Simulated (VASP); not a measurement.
**SiC: geometry relaxation (part 3 of 3)**

The same run, continued: SiC (P6₃mc, 4 atoms in the cell); Kohn-Sham DFT of a periodic cell, PBE, VASP PAW PBE potentials, recommended, no spin polarisation (VASP 6.6.1); cutoff 230 eV, 10×10×6 k-mesh, Gaussian smearing of 0.02 eV. The structure was built on a prototype by a generator; it need not be a known phase.

Geometry of the input (Å; fractional positions):
```
3.0800  0.0000  0.0000
-1.5400  2.6674  0.0000
0.0000  0.0000  5.0500
Si 0.3333  0.6667  0.0000
Si 0.6667  0.3333  0.5000
C  0.3333  0.6667  0.3770
C  0.6667  0.3333  0.8770
```

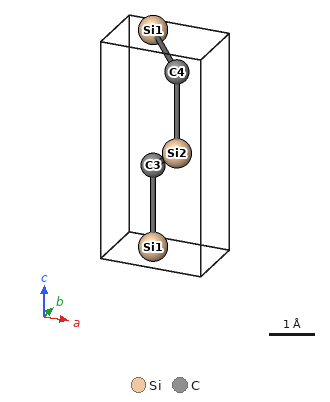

**Figure 1.** The geometry at step 4, counting from 0 (ball-and-stick view of the cell of the calculation, seen slightly off an axis; atoms are numbered from 1 in the order of the input).

Parts of OUTCAR, continued
```
--------------------------------------- Ionic step        5  -------------------------------------------

 number of electron      16.0000000 magnetization

------------------------ aborting loop because EDIFF is reached ----------------------------------------

  FORCE on cell =-STRESS in cart. coord.  units (eV):
  Direction    XX          YY          ZZ          XY          YZ          ZX
  --------------------------------------------------------------------------------------
  -------------------------------------------------------------------------------------
  Total        0.0812080      0.0812080      0.1013426      0.0000000      0.0000000      0.0000000
  in kB        3.3497342      3.3497342      4.1802645      0.0000000      0.0000000      0.0000000
  external PRESSURE =       3.6265776 kB  Pullay stress =       0.0000000 kB

 VOLUME and BASIS-vectors are now :
 -----------------------------------------------------------------------------
  energy-cutoff  :      230.00
  volume of cell :       38.84
      direct lattice vectors                 reciprocal lattice vectors
     3.013286654  0.000000000  0.000000000     0.331863548  0.191601509  0.000000000
    -1.506643327  2.609582788  0.000000000     0.000000000  0.383203018  0.000000000
    -0.000000000 -0.000000000  4.939551557     0.000000000  0.000000000  0.202447528

 POSITION                                       TOTAL-FORCE (eV/Angst)
 -----------------------------------------------------------------------------------
     -0.00000      1.73972      0.00209        -0.000000     -0.000000      0.046132
      1.50664      0.86986      2.47187        -0.000000     -0.000000      0.046132
     -0.00000      1.73972      1.86012         0.000000      0.000000     -0.046132
      1.50664      0.86986      4.32989         0.000000      0.000000     -0.046132
 -----------------------------------------------------------------------------------
    total drift:                               -0.000004      0.000002     -0.000019

  FREE ENERGIE OF THE ION-ELECTRON SYSTEM (eV)
  ---------------------------------------------------
  free  energy   TOTEN  =       -30.2259989885 eV

  energy  without entropy=      -30.2259989885  energy(sigma->0) =      -30.22599899

--------------------------------------- Ionic step        6  -------------------------------------------

 number of electron      16.0000000 magnetization

------------------------ aborting loop because EDIFF is reached ----------------------------------------

  FORCE on cell =-STRESS in cart. coord.  units (eV):
  Direction    XX          YY          ZZ          XY          YZ          ZX
  --------------------------------------------------------------------------------------
  -------------------------------------------------------------------------------------
  Total       -0.1695503     -0.1695503     -0.0007168      0.0000000      0.0000000      0.0000000
  in kB       -6.9741708     -6.9741707     -0.0294852      0.0000000      0.0000000      0.0000000
  external PRESSURE =      -4.6592756 kB  Pullay stress =       0.0000000 kB

 VOLUME and BASIS-vectors are now :
 -----------------------------------------------------------------------------
  energy-cutoff  :      230.00
  volume of cell :       38.95
      direct lattice vectors                 reciprocal lattice vectors
     3.015888996 -0.000000000  0.000000000     0.331577190  0.191436180  0.000000000
    -1.507944498  2.611836482  0.000000000     0.000000000  0.382872361  0.000000000
    -0.000000000 -0.000000000  4.944875149     0.000000000  0.000000000  0.202229575

 POSITION                                       TOTAL-FORCE (eV/Angst)
 -----------------------------------------------------------------------------------
     -0.00000      1.74122      0.00406         0.000000      0.000000     -0.036551
      1.50794      0.87061      2.47650         0.000000      0.000000     -0.036551
     -0.00000      1.74122      1.86016        -0.000000     -0.000000      0.036551
      1.50794      0.87061      4.33259        -0.000000     -0.000000      0.036551
 -----------------------------------------------------------------------------------
    total drift:                               -0.000004      0.000002      0.000272

  FREE ENERGIE OF THE ION-ELECTRON SYSTEM (eV)
  ---------------------------------------------------
  free  energy   TOTEN  =       -30.2260121896 eV

  energy  without entropy=      -30.2260121896  energy(sigma->0) =      -30.22601219

--------------------------------------- Ionic step        7  -------------------------------------------

 number of electron      16.0000000 magnetization

------------------------ aborting loop because EDIFF is reached ----------------------------------------

  FORCE on cell =-STRESS in cart. coord.  units (eV):
  Direction    XX          YY          ZZ          XY          YZ          ZX
  --------------------------------------------------------------------------------------
  -------------------------------------------------------------------------------------
  Total       -0.0478225     -0.0478225      0.0484152      0.0000000      0.0000000      0.0000000
  in kB       -1.9697856     -1.9697856      1.9941993      0.0000000      0.0000000      0.0000000
  external PRESSURE =      -0.6484573 kB  Pullay stress =       0.0000000 kB

 VOLUME and BASIS-vectors are now :
 -----------------------------------------------------------------------------
  energy-cutoff  :      230.00
  volume of cell :       38.90
      direct lattice vectors                 reciprocal lattice vectors
     3.014621739 -0.000000000  0.000000000     0.331716576  0.191516655  0.000000000
    -1.507310869  2.610739005  0.000000000     0.000000000  0.383033309  0.000000000
    -0.000000000 -0.000000000  4.942282729     0.000000000  0.000000000  0.202335652

 POSITION                                       TOTAL-FORCE (eV/Angst)
 -----------------------------------------------------------------------------------
     -0.00000      1.74049      0.00310        -0.000000     -0.000000      0.003871
      1.50731      0.87025      2.47425         0.000000     -0.000000      0.003871
     -0.00000      1.74049      1.86014         0.000000      0.000000     -0.003871
      1.50731      0.87025      4.33128        -0.000000      0.000000     -0.003871
 -----------------------------------------------------------------------------------
    total drift:                               -0.000004      0.000002     -0.000447

  FREE ENERGIE OF THE ION-ELECTRON SYSTEM (eV)
  ---------------------------------------------------
  free  energy   TOTEN  =       -30.2261547120 eV

  energy  without entropy=      -30.2261547120  energy(sigma->0) =      -30.22615471

--------------------------------------- Ionic step        8  -------------------------------------------

 number of electron      16.0000000 magnetization

------------------------ aborting loop because EDIFF is reached ----------------------------------------

  FORCE on cell =-STRESS in cart. coord.  units (eV):
  Direction    XX          YY          ZZ          XY          YZ          ZX
  --------------------------------------------------------------------------------------
  -------------------------------------------------------------------------------------
  Total        0.0081097      0.0081097     -0.0298299      0.0000000      0.0000000      0.0000000
  in kB        0.3340789      0.3340789     -1.2288477      0.0000000      0.0000000      0.0000000
  external PRESSURE =      -0.1868966 kB  Pullay stress =       0.0000000 kB

 VOLUME and BASIS-vectors are now :
 -----------------------------------------------------------------------------
  energy-cutoff  :      230.00
  volume of cell :       38.89
      direct lattice vectors                 reciprocal lattice vectors
     3.013530489 -0.000000000  0.000000000     0.331836696  0.191586006  0.000000000
    -1.506765245  2.609793955 -0.000000000     0.000000000  0.383172012  0.000000000
    -0.000000000 -0.000000000  4.945178214    -0.000000000  0.000000000  0.202217181

 POSITION                                       TOTAL-FORCE (eV/Angst)
 -----------------------------------------------------------------------------------
     -0.00000      1.73986      0.00348        -0.000000     -0.000000      0.002366
      1.50677      0.86993      2.47606         0.000000     -0.000000      0.002366
     -0.00000      1.73986      1.86086         0.000000      0.000000     -0.002366
      1.50677      0.86993      4.33345        -0.000000     -0.000000     -0.002366
 -----------------------------------------------------------------------------------
    total drift:                               -0.000004      0.000002     -0.000329

  FREE ENERGIE OF THE ION-ELECTRON SYSTEM (eV)
  ---------------------------------------------------
  free  energy   TOTEN  =       -30.2261799088 eV

  energy  without entropy=      -30.2261799088  energy(sigma->0) =      -30.22617991

--------------------------------------- Ionic step        9  -------------------------------------------

 number of electron      16.0000000 magnetization

 Free energy of the ion-electron system (eV)
  ---------------------------------------------------
  ext. energy  EPLUGINS =         0.00000000
  ---------------------------------------------------
  free energy    TOTEN  =       -30.22618200 eV

  energy without entropy =      -30.22618200  energy(sigma->0) =      -30.22618200

 E-fermi :   9.1809     XC(G=0): -11.6278

 val. band max:        9.0473893612   @ k =   0.0000   0.0000   0.0000
 cond. band min:      11.3510021849   @ k =   0.3000   0.3000   0.0000
 fundamental gap:      2.3036128238
 Fermi energy:         9.1808995339

 k-point     1 :       0.0000    0.0000    0.0000
  band No.  band energies     occupation
      1      -7.1645      2.00000
      2      -3.3973      2.00000
      3      -0.0530      2.00000
      4       7.7186      2.00000
      5       7.7186      2.00000
      6       8.9948      2.00000
      7       9.0474      2.00000
      8       9.0474      2.00000
      9      14.2751      0.00000
     10      15.7289      0.00000
     11      16.0505      0.00000
     12      16.0505      0.00000

 k-point     2 :       0.1000    0.0000    0.0000
  band No.  band energies     occupation
      1      -6.9831      2.00000
      2      -3.2446      2.00000
      3       0.1111      2.00000
      4       6.7180      2.00000
      5       7.3917      2.00000
      6       8.3803      2.00000
      7       8.8163      2.00000
      8       8.9520      2.00000
      9      14.7041      0.00000
     10      15.6449      0.00000
     11      16.2934      0.00000
     12      16.4297      0.00000

 k-point     3 :       0.2000    0.0000    0.0000
  band No.  band energies     occupation
      1      -6.4458      2.00000
      2      -2.8068      2.00000
      3       0.5970      2.00000
      4       4.7054      2.00000
      5       6.7348      2.00000
      6       6.8572      2.00000
      7       8.3606      2.00000
      8       8.6348      2.00000
      9      13.8107      0.00000
     10      15.8065      0.00000
     11      16.6330      0.00000
     12      17.0380      0.00000

 k-point     4 :       0.3000    0.0000    0.0000
  band No.  band energies     occupation
      1      -5.5777      2.00000
      2      -2.1898      2.00000
      3       1.2784      2.00000
      4       2.8094      2.00000
      5       5.1104      2.00000
      6       6.1012      2.00000
      7       7.4943      2.00000
      8       8.2469      2.00000
      9      12.7989      0.00000
     10      14.3723      0.00000
     11      16.8555      0.00000
     12      16.8955      0.00000

 k-point     5 :       0.4000   -0.0000    0.0000
  band No.  band energies     occupation
      1      -4.4724      2.00000
      2      -1.8377      2.00000
      3       1.0474      2.00000
      4       2.6756      2.00000
      5       3.4838      2.00000
      6       5.6927      2.00000
      7       6.3108      2.00000
      8       7.9351      2.00000
      9      12.1218      0.00000
     10      13.5718      0.00000
     11      16.4930      0.00000
     12      16.5449      0.00000

 [... the levels of 18 k-points are left out ...]

 k-point    24 :       0.4000    0.1000    0.1667
  band No.  band energies     occupation
      1      -3.6979      2.00000
      2      -2.0380      2.00000
      3       0.7318      2.00000
      4       2.3595      2.00000
      5       3.9230      2.00000
      6       5.0251      2.00000
      7       6.3093      2.00000
      8       7.0258      2.00000
      9      12.8216      0.00000
     10      13.1624      0.00000
     11      16.3162      0.00000
     12      16.9579      0.00000

 [... further k-points ...]

------------------------ aborting loop because EDIFF is reached ----------------------------------------

  FORCE on cell =-STRESS in cart. coord.  units (eV):
  Direction    XX          YY          ZZ          XY          YZ          ZX
  --------------------------------------------------------------------------------------
  -------------------------------------------------------------------------------------
  Total       -0.0042252     -0.0042252     -0.0124633      0.0000000      0.0000000      0.0000000
  in kB       -0.1740534     -0.1740534     -0.5134130      0.0000000      0.0000000      0.0000000
  external PRESSURE =      -0.2871733 kB  Pullay stress =       0.0000000 kB

 VOLUME and BASIS-vectors are now :
 -----------------------------------------------------------------------------
  energy-cutoff  :      230.00
  volume of cell :       38.89
      direct lattice vectors                 reciprocal lattice vectors
     3.013775127 -0.000000000  0.000000000     0.331809759  0.191570454  0.000000000
    -1.506887564  2.610005818 -0.000000000     0.000000000  0.383140908  0.000000000
    -0.000000000 -0.000000000  4.944529100    -0.000000000  0.000000000  0.202243728

 POSITION                                       TOTAL-FORCE (eV/Angst)
 -----------------------------------------------------------------------------------
     -0.00000      1.74000      0.00339        -0.000000     -0.000000      0.002659
      1.50689      0.87000      2.47566        -0.000000     -0.000000      0.002659
     -0.00000      1.74000      1.86070        -0.000000      0.000000     -0.002659
      1.50689      0.87000      4.33296         0.000000     -0.000000     -0.002659
 -----------------------------------------------------------------------------------
    total drift:                               -0.000004      0.000002      0.000003

  FREE ENERGIE OF THE ION-ELECTRON SYSTEM (eV)
  ---------------------------------------------------
  free  energy   TOTEN  =       -30.2261820028 eV

  energy  without entropy=      -30.2261820028  energy(sigma->0) =      -30.22618200

 reached required accuracy - stopping structural energy minimisation
```

CONTCAR
```
SiC
   1.00000000000000
     3.0137751270258692   -0.0000000000000000    0.0000000000000000
    -1.5068875635129346    2.6100058178779193   -0.0000000000000000
    -0.0000000000000000   -0.0000000000000000    4.9445291001108806
  Si              C
     2     2
Direct
     0.3333333300000021    0.6666666699999979    0.0006859698294682
     0.6666666699999979    0.3333333300000021    0.5006859698294682
     0.3333333300000021    0.6666666699999979    0.3763140301705343
     0.6666666699999979    0.3333333300000021    0.8763140301705342

  0.00000000E+00  0.00000000E+00  0.00000000E+00
  0.00000000E+00  0.00000000E+00  0.00000000E+00
  0.00000000E+00  0.00000000E+00  0.00000000E+00
  0.00000000E+00  0.00000000E+00  0.00000000E+00
```

Trajectory as extended XYZ (Å, eV, eV/Å), 9 frames, from step=0 to step=8
```
4
Lattice="3.0800 0.0000 0.0000 -1.5400 2.6674 0.0000 0.0000 0.0000 5.0500" Properties=species:S:1:pos:R:3:forces:R:3 step=0 energy=-30.08004
Si    0.0000    1.7782    0.0000    0.0000   0.0000   0.1184
Si    1.5400    0.8891    2.5250    0.0000   0.0000   0.1184
C     0.0000    1.7782    1.9039    0.0000   0.0000  -0.1184
C     1.5400    0.8891    4.4288    0.0000   0.0000  -0.1184
4
Lattice="2.9168 0.0000 0.0000 -1.4584 2.5260 0.0000 -0.0000 -0.0000 4.7798" Properties=species:S:1:pos:R:3:forces:R:3 step=1 energy=-29.85253
Si    0.0000    1.6840    0.0054    0.0000   0.0000  -0.1302
Si    1.4584    0.8420    2.3953    0.0000   0.0000  -0.1302
C     0.0000    1.6840    1.7966    0.0000   0.0000   0.1302
C     1.4584    0.8420    4.1865    0.0000   0.0000   0.1302
4
Lattice="3.0162 0.0000 0.0000 -1.5081 2.6121 0.0000 -0.0000 -0.0000 4.9444" Properties=species:S:1:pos:R:3:forces:R:3 step=2 energy=-30.22593
Si    0.0000    1.7414    0.0020    0.0000   0.0000   0.0504
Si    1.5081    0.8707    2.4742    0.0000   0.0000   0.0504
C     0.0000    1.7414    1.8620    0.0000   0.0000  -0.0504
C     1.5081    0.8707    4.3342    0.0000   0.0000  -0.0504
4
Lattice="3.0146 0.0000 0.0000 -1.5073 2.6107 0.0000 -0.0000 -0.0000 4.9417" Properties=species:S:1:pos:R:3:forces:R:3 step=3 energy=-30.22604
Si    0.0000    1.7405    0.0020    0.0000   0.0000   0.0480
Si    1.5073    0.8702    2.4729    0.0000   0.0000   0.0480
C     0.0000    1.7405    1.8610    0.0000   0.0000  -0.0480
C     1.5073    0.8702    4.3318    0.0000   0.0000  -0.0480
4
Lattice="3.0133 0.0000 0.0000 -1.5066 2.6096 0.0000 -0.0000 -0.0000 4.9396" Properties=species:S:1:pos:R:3:forces:R:3 step=4 energy=-30.22600
Si    0.0000    1.7397    0.0021    0.0000   0.0000   0.0461
Si    1.5066    0.8699    2.4719    0.0000   0.0000   0.0461
C     0.0000    1.7397    1.8601    0.0000   0.0000  -0.0461
C     1.5066    0.8699    4.3299    0.0000   0.0000  -0.0461
4
Lattice="3.0159 -0.0000 0.0000 -1.5079 2.6118 0.0000 -0.0000 -0.0000 4.9449" Properties=species:S:1:pos:R:3:forces:R:3 step=5 energy=-30.22601
Si    0.0000    1.7412    0.0041    0.0000   0.0000  -0.0366
Si    1.5079    0.8706    2.4765    0.0000   0.0000  -0.0366
C     0.0000    1.7412    1.8602    0.0000   0.0000   0.0366
C     1.5079    0.8706    4.3326    0.0000   0.0000   0.0366
4
Lattice="3.0146 -0.0000 0.0000 -1.5073 2.6107 0.0000 -0.0000 -0.0000 4.9423" Properties=species:S:1:pos:R:3:forces:R:3 step=6 energy=-30.22615
Si    0.0000    1.7405    0.0031    0.0000   0.0000   0.0039
Si    1.5073    0.8702    2.4742    0.0000   0.0000   0.0039
C     0.0000    1.7405    1.8601    0.0000   0.0000  -0.0039
C     1.5073    0.8702    4.3313    0.0000   0.0000  -0.0039
4
Lattice="3.0135 -0.0000 0.0000 -1.5068 2.6098 -0.0000 -0.0000 -0.0000 4.9452" Properties=species:S:1:pos:R:3:forces:R:3 step=7 energy=-30.22618
Si    0.0000    1.7399    0.0035    0.0000   0.0000   0.0024
Si    1.5068    0.8699    2.4761    0.0000   0.0000   0.0024
C     0.0000    1.7399    1.8609    0.0000   0.0000  -0.0024
C     1.5068    0.8699    4.3334    0.0000   0.0000  -0.0024
4
Lattice="3.0138 -0.0000 0.0000 -1.5069 2.6100 -0.0000 -0.0000 -0.0000 4.9445" Properties=species:S:1:pos:R:3:forces:R:3 step=8 energy=-30.22618
Si    0.0000    1.7400    0.0034    0.0000   0.0000   0.0027
Si    1.5069    0.8700    2.4757    0.0000   0.0000   0.0027
C     0.0000    1.7400    1.8607    0.0000   0.0000  -0.0027
C     1.5069    0.8700    4.3330    0.0000   0.0000  -0.0027
```

Results in brief

| quantity | value |
| --- | --- |
| outcome | converged |
| space group (tolerance 0.01 Å) | P6₃mc (186) |
| electrons treated | 16 |
| free energy | −30.2262 eV |
| Fermi energy | 9.181 eV |
| gap on the k-point mesh | 2.30 eV |
| pressure | −0.03 GPa |
| final volume | 38.89 Å³ |
| largest force (length of the vector) at the end | 0.003 eV/Å |
| final cell | a = 3.014 Å, b = 3.014 Å, c = 4.945 Å, α = 90.00°, β = 90.00°, γ = 120.00° |
| wall time | 19 s |
| peak memory | 0.12 GiB |

The volume changed by more than 5 % on the plane waves of the start, so the result carries a basis error; a second relaxation from the end is advised.

Hardware used: one MPI rank of Intel Xeon Platinum 8488C (Sapphire Rapids). The host was shared with other jobs.

Follow-up:

There is a fault in the input of the VASP run above. ENCUT = 230 eV lies below the default cutoff (ENMAX) of the C potential. An incomplete basis shows most in the stress, where it acts as a false pressure (Pulay stress), and so also in a relaxed cell. The usual choice for stresses is about 1.3 times the largest ENMAX.

The run was repeated with this line in the INCAR, and nothing else changed:

```
ENCUT = 520
```

|  | first run | second run |
| --- | --- | --- |
| relaxed volume per atom (Å³) | 9.72 | 10.50 |
| relaxed length of the first cell vector (Å) | 3.014 | 3.092 |
| relaxed length of the third cell vector (Å) | 4.945 | 5.074 |
| gap on the k mesh (eV) | 2.30 | 2.46 |

With the change the relaxed volume per atom grows by 0.78 Å³ (8.0 %) and the gap rises by 0.16 eV. As far as this setting goes, the second run's values are the better ones. The other settings and the input cell are as before, and weren't tested.

Both runs used VASP 6.6.1, the later one in a build with local bug fixes that don't change this comparison. The second took 63 s on one core of an Intel Xeon Platinum 8259CL, on a shared host.

The run was started with:

```sh
cat potpaw_PBE.64/Si/POTCAR potpaw_PBE.64/C/POTCAR > POTCAR
mpirun -np 1 vasp_std > vasp.out
```
